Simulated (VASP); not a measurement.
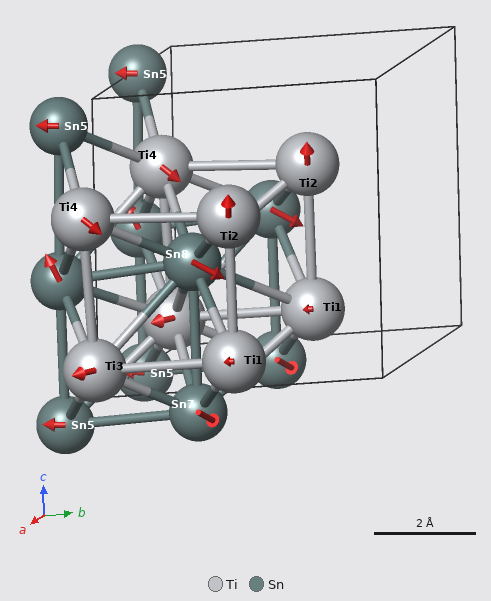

A relaxation of a crystal of TiSn (a generated structure, set up in P1). The starting structure is drawn; red arrows show the displacements (the part carried along by the change of the cell is left out), magnified 5 times.

Style: ball-and-stick. Shown: the cell of the calculation, reduced to other axes, repeated 2 × 1 × 1 with one cell outlined, slightly off an axis. Lengths and directions refer to the drawn axes.

The run lets cell and atoms move.

The calculation used Kohn-Sham DFT of a periodic cell, PBE, VASP PAW PBE potentials, recommended (VASP).

The input:
```
SYSTEM = TiSn
  ALGO = Fast
  EDIFF = 1E-5
  EDIFFG = -0.03
  ENCUT = 520
  GGA = PE
  IBRION = 2
  ISIF = 3
  ISMEAR = 0
  ISYM = 0
  KPAR = 4
  LASPH = .True.
  LCHARG = .False.
  LREAL = Auto
  LWAVE = .False.
  NELM = 80
  NSW = 110
  PREC = Normal
  SIGMA = 0.15
```

Launched with:
```bash
cat potpaw_PBE.64/Ti_sv/POTCAR potpaw_PBE.64/Sn_d/POTCAR > POTCAR
mpirun -np 4 vasp_std > vasp.out
```

Which element moves most?

Tin: up to 0.17 Å, against 0.12 Å for titanium.

What did the optimiser do to the structure, and how much energy did it gain?

The largest move relative to the cell is that of a Sn atom, 0.17 Å roughly along [−3 0 −1]. By element the largest moves are Sn 0.17 Å, Ti 0.12 Å. The drawn cell changes as follows: a 4.193 → 4.108 Å (−2.0 %), b 6.215 → 6.288 Å (+1.2 %), c 6.275 → 6.285 Å (+0.2 %), α 80.0° → 79.8°, β 86.7° → 85.9°, γ 89.3° → 86.0°; the volume changes by −1.0 %. Near-neighbour distances that change, for instance: Sn–Ti 3.187 → 2.881 Å, Sn–Ti 3.126 → 2.882 Å, Sn–Ti 3.224 → 3.029 Å, Sn–Ti 2.681 → 2.875 Å. Within 0.06 Å the space group is P1 at the start and C2/m at the end; at a tighter tolerance it can be lower. The energy falls by 63.1 meV per atom in 16 geometry steps. Largest force component: 1.5 eV/Å at the start, 0.024 eV/Å at the end. Pressure: 0.19 GPa at the start and −0.06 GPa at the end.

Cost: the PBE cell relaxation behind this (8 atoms in its input) took 25 min on 4 MPI ranks of Intel Xeon Platinum 8559C (Emerald Rapids). The host was shared, so the time is rough.

A second look at the settings:

The output of the VASP run above holds a warning:

```
You have a (more or less) 'small supercell' and for smaller cells
it is recommended to use the reciprocal-space projection scheme!
The real-space optimization is not efficient for small cells and it
is also less accurate ...
Therefore, set LREAL=.FALSE. in the INCAR file.
```

LREAL = Auto evaluates the projectors on a real-space grid. That approximation is meant to save time in large cells, and LREAL = .FALSE. avoids its error.

The run was repeated with this line in the INCAR, all else as before:

```
LREAL = .FALSE.
```

The warning no longer appears.

|  | first run | second run |
| --- | --- | --- |
| relaxed length of the first cell vector (Å) | 6.288 | 6.283 |
| relaxed length of the second cell vector (Å) | 6.285 | 6.285 |
| relaxed length of the third cell vector (Å) | 4.108 | 4.111 |

Here the values hardly move, which could only be known by checking. The table's cell vectors are those of the input file, which needn't be the axes named or drawn above.

Both runs used VASP 6.6.1, the later one in a build with local bug fixes. The second took 83 min on one core of an Intel Xeon 6975P-C, on a shared host.
